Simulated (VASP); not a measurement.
# Single-point calculation of TiN (part 2 of 2)

TiN (2 atoms in the cell); Kohn-Sham DFT of a periodic cell, PBEsol, VASP PAW PBE potentials, recommended, spin-polarised (VASP 6.6.1); cutoff 250 eV, 12×12×12 k-mesh, fermi-dirac of 0.05 eV, collinear spins. The structure derives from an entry of the Crystallography Open Database.

Geometry of the input (Å; fractional positions):
```
0.0000  2.1190  2.1190
2.1190  0.0000  2.1190
2.1190  2.1190  0.0000
Ti 0.0000  0.0000  0.0000
N  0.5000  0.5000  0.5000
```

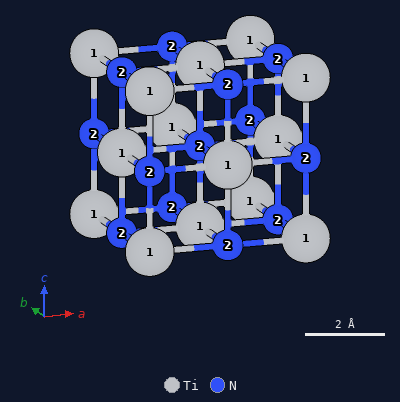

The input geometry (ball-and-stick view of the cell 4 times as large as that of the calculation, set on its symmetry axes, seen slightly off an axis; atoms are numbered from 1 in the order of the input). An atom can appear more than once, as a periodic image.

### Parts of OUTCAR, continued
```
 Free energy of the ion-electron system (eV)
  ---------------------------------------------------
  ext. energy  EPLUGINS =         0.00000000
  ---------------------------------------------------
  free energy    TOTEN  =       -20.78797925 eV

  energy without entropy =      -20.78157655  energy(sigma->0) =      -20.78477790

 E-fermi :  11.3744     XC(G=0): -13.2489

 val. band max:       11.3647396226   @ k =   0.5000   0.2500   0.0833
 cond. band min:      11.4117691833   @ k =   0.0833   0.0833   0.0000
 fundamental gap:      0.0470295607
 Fermi energy:        11.3743856884

 spin component 1

 k-point     1 :       0.0000    0.0000    0.0000
  band No.  band energies     occupation
      1     -46.1905      1.00000
      2     -22.2730      1.00000
      3     -22.2730      1.00000
      4     -22.2730      1.00000
      5      -5.9388      1.00000
      6       9.4383      1.00000
      7       9.4383      1.00000
      8       9.4383      1.00000
      9      10.7717      0.99999
     10      10.7717      0.99999
     11      10.7717      0.99999
     12      11.9737      0.00001
     13      11.9737      0.00001

 k-point     2 :       0.0833    0.0000    0.0000
  band No.  band energies     occupation
      1     -46.1835      1.00000
      2     -22.3204      1.00000
      3     -22.2769      1.00000
      4     -22.2769      1.00000
      5      -5.8037      1.00000
      6       8.6758      1.00000
      7       8.8736      1.00000
      8       8.8736      1.00000
      9      10.9659      0.99972
     10      10.9659      0.99972
     11      11.1488      0.98915
     12      12.5803      0.00000
     13      12.5803      0.00000

 k-point     3 :       0.1667    0.0000    0.0000
  band No.  band energies     occupation
      1     -46.1647      1.00000
      2     -22.4482      1.00000
      3     -22.2876      1.00000
      4     -22.2876      1.00000
      5      -5.4220      1.00000
      6       7.2762      1.00000
      7       7.9278      1.00000
      8       7.9278      1.00000
      9      11.3523      0.60859
     10      11.3523      0.60859
     11      11.6283      0.00619
     12      13.7914      0.00000
     13      13.7914      0.00000

 k-point     4 :       0.2500    0.0000    0.0000
  band No.  band energies     occupation
      1     -46.1379      1.00000
      2     -22.6182      1.00000
      3     -22.3022      1.00000
      4     -22.3022      1.00000
      5      -4.8621      1.00000
      6       5.8596      1.00000
      7       7.0961      1.00000
      8       7.0961      1.00000
      9      11.8889      0.00003
     10      11.8889      0.00003
     11      12.1526      0.00000
     12      15.0826      0.00000
     13      15.0826      0.00000

 k-point     5 :       0.3333    0.0000    0.0000
  band No.  band energies     occupation
      1     -46.1125      1.00000
      2     -22.7835      1.00000
      3     -22.3167      1.00000
      4     -22.3167      1.00000
      5      -4.2443      1.00000
      6       4.5321      1.00000
      7       6.4767      1.00000
      8       6.4767      1.00000
      9      12.4795      0.00000
     10      12.4795      0.00000
     11      12.7511      0.00000
     12      16.2123      0.00000
     13      16.2123      0.00000

 [... the levels of 18 k-points are left out ...]

 k-point    24 :      -0.4167    0.1667    0.0000
  band No.  band energies     occupation
      1     -46.0764      1.00000
      2     -22.8717      1.00000
      3     -22.4474      1.00000
      4     -22.3545      1.00000
      5      -3.7171      1.00000
      6       3.8759      1.00000
      7       5.9952      1.00000
      8       6.1388      1.00000
      9      12.6966      0.00000
     10      13.0294      0.00000
     11      13.5677      0.00000
     12      15.9561      0.00000
     13      16.9793      0.00000

 [... further k-points ...]

 spin component 2

 k-point     1 :       0.0000    0.0000    0.0000
  band No.  band energies     occupation
      1     -46.1906      1.00000
      2     -22.2730      1.00000
      3     -22.2730      1.00000
      4     -22.2730      1.00000
      5      -5.9388      1.00000
      6       9.4383      1.00000
      7       9.4383      1.00000
      8       9.4383      1.00000
      9      10.7717      0.99999
     10      10.7717      0.99999
     11      10.7717      0.99999
     12      11.9737      0.00001
     13      11.9737      0.00001

 k-point     2 :       0.0833    0.0000    0.0000
  band No.  band energies     occupation
      1     -46.1835      1.00000
      2     -22.3205      1.00000
      3     -22.2769      1.00000
      4     -22.2769      1.00000
      5      -5.8038      1.00000
      6       8.6758      1.00000
      7       8.8736      1.00000
      8       8.8736      1.00000
      9      10.9659      0.99972
     10      10.9659      0.99972
     11      11.1488      0.98914
     12      12.5803      0.00000
     13      12.5803      0.00000

 k-point     3 :       0.1667    0.0000    0.0000
  band No.  band energies     occupation
      1     -46.1647      1.00000
      2     -22.4482      1.00000
      3     -22.2876      1.00000
      4     -22.2876      1.00000
      5      -5.4220      1.00000
      6       7.2762      1.00000
      7       7.9278      1.00000
      8       7.9278      1.00000
      9      11.3523      0.60852
     10      11.3523      0.60850
     11      11.6283      0.00619
     12      13.7914      0.00000
     13      13.7914      0.00000

 k-point     4 :       0.2500    0.0000    0.0000
  band No.  band energies     occupation
      1     -46.1380      1.00000
      2     -22.6182      1.00000
      3     -22.3022      1.00000
      4     -22.3022      1.00000
      5      -4.8621      1.00000
      6       5.8596      1.00000
      7       7.0961      1.00000
      8       7.0961      1.00000
      9      11.8889      0.00003
     10      11.8889      0.00003
     11      12.1527      0.00000
     12      15.0826      0.00000
     13      15.0826      0.00000

 k-point     5 :       0.3333    0.0000    0.0000
  band No.  band energies     occupation
      1     -46.1125      1.00000
      2     -22.7835      1.00000
      3     -22.3167      1.00000
      4     -22.3167      1.00000
      5      -4.2443      1.00000
      6       4.5321      1.00000
      7       6.4767      1.00000
      8       6.4767      1.00000
      9      12.4795      0.00000
     10      12.4795      0.00000
     11      12.7511      0.00000
     12      16.2123      0.00000
     13      16.2123      0.00000

 [... the levels of 18 k-points are left out ...]

 k-point    24 :      -0.4167    0.1667    0.0000
  band No.  band energies     occupation
      1     -46.0764      1.00000
      2     -22.8717      1.00000
      3     -22.4474      1.00000
      4     -22.3545      1.00000
      5      -3.7171      1.00000
      6       3.8759      1.00000
      7       5.9952      1.00000
      8       6.1388      1.00000
      9      12.6966      0.00000
     10      13.0295      0.00000
     11      13.5677      0.00000
     12      15.9561      0.00000
     13      16.9793      0.00000

 [... further k-points ...]

------------------------ aborting loop because EDIFF is reached ----------------------------------------

  FORCE on cell =-STRESS in cart. coord.  units (eV):
  Direction    XX          YY          ZZ          XY          YZ          ZX
  --------------------------------------------------------------------------------------
  -------------------------------------------------------------------------------------
  Total       -6.8794248     -6.8794248     -6.8794248      0.0000000      0.0000000      0.0000000
  in kB     -579.2150605   -579.2150605   -579.2150605      0.0000000      0.0000000      0.0000000
  external PRESSURE =    -579.2150605 kB  Pullay stress =       0.0000000 kB

 VOLUME and BASIS-vectors are now :
 -----------------------------------------------------------------------------
  energy-cutoff  :      250.00
  volume of cell :       19.03
      direct lattice vectors                 reciprocal lattice vectors
     0.000000000  2.119000000  2.119000000    -0.235960359  0.235960359  0.235960359
     2.119000000  0.000000000  2.119000000     0.235960359 -0.235960359  0.235960359
     2.119000000  2.119000000  0.000000000     0.235960359  0.235960359 -0.235960359

 POSITION                                       TOTAL-FORCE (eV/Angst)
 -----------------------------------------------------------------------------------
      0.00000      0.00000      0.00000         0.000000      0.000000      0.000000
      2.11900      2.11900      2.11900         0.000000      0.000000      0.000000
 -----------------------------------------------------------------------------------
    total drift:                                0.000000     -0.000000     -0.000000

  FREE ENERGIE OF THE ION-ELECTRON SYSTEM (eV)
  ---------------------------------------------------
  free  energy   TOTEN  =       -20.7879792465 eV

  energy  without entropy=      -20.7815765544  energy(sigma->0) =      -20.78477790

 total charge

# of ion       s       p       d       tot
------------------------------------------
    1        2.182   6.236   2.012  10.430
    2        1.324   2.228   0.000   3.552
--------------------------------------------------
tot          3.506   8.464   2.012  13.983

 magnetization (x)

# of ion       s       p       d       tot
------------------------------------------
    1        0.000   0.000   0.000   0.000
    2       -0.000  -0.000   0.000  -0.000
--------------------------------------------------
tot          0.000  -0.000   0.000   0.000
```

### CONTCAR
```
TiN
   1.00000000000000
     0.0000000000000000    2.1190000000000002    2.1190000000000002
     2.1190000000000002    0.0000000000000000    2.1190000000000002
     2.1190000000000002    2.1190000000000002    0.0000000000000000
  Ti              N
     1     1
Direct
     0.0000000000000000    0.0000000000000000    0.0000000000000000
     0.5000000000000000    0.5000000000000000    0.5000000000000000

  0.00000000E+00  0.00000000E+00  0.00000000E+00
  0.00000000E+00  0.00000000E+00  0.00000000E+00
```

### Results in brief

| quantity | value |
| --- | --- |
| outcome | converged |
| space group (tolerance 0.01 Å) | Fm-3m (225) |
| electrons treated | 17 |
| free energy | −20.7880 eV |
| gap on the k-point mesh | none (metallic) |
| net moment of the cell | 0.00 μB |
| pressure | −57.92 GPa |
| largest force (length of the vector) | under 0.001 eV/Å |
| wall time | 8 s (CPU time 28 s) |
| peak memory | 0.12 GiB |

### Remarks

The cell is under a tension of 58 GPa at this level, so it is not at its volume of zero pressure.

Hardware used: 4 MPI ranks of Intel Xeon Platinum 8375C (Ice Lake). The host was shared with other jobs.

Refining the calculation:

There is a fault in the input of the VASP run above. ENCUT = 250 eV lies below the default cutoff (ENMAX) of the N potential. An incomplete basis shows most in the stress, where it acts as a false pressure (Pulay stress), and so also in a relaxed cell. The usual choice for stresses is about 1.3 times the largest ENMAX.

So the calculation was run again with this line in the INCAR, all else as before:

```
ENCUT = 520
```

|  | first run | second run |
| --- | --- | --- |
| pressure (GPa) | -57.92 | -6.47 |

With the change the pressure rises by 51.45 GPa. As far as this setting goes, the second run's values are the better ones. The other settings and the input cell are as before, and weren't tested. The first pressure is no guide to how far the cell lies from equilibrium.

Both runs used VASP 6.6.1, the later one in a build with local bug fixes that don't change this comparison. The second took 23 s on one core of an Intel Xeon 6975P-C, on a shared host.

The run was launched with:

```sh
cat potpaw_PBE.64/Ti_sv/POTCAR potpaw_PBE.64/N/POTCAR > POTCAR
mpirun -np 4 vasp_std > vasp.out
```
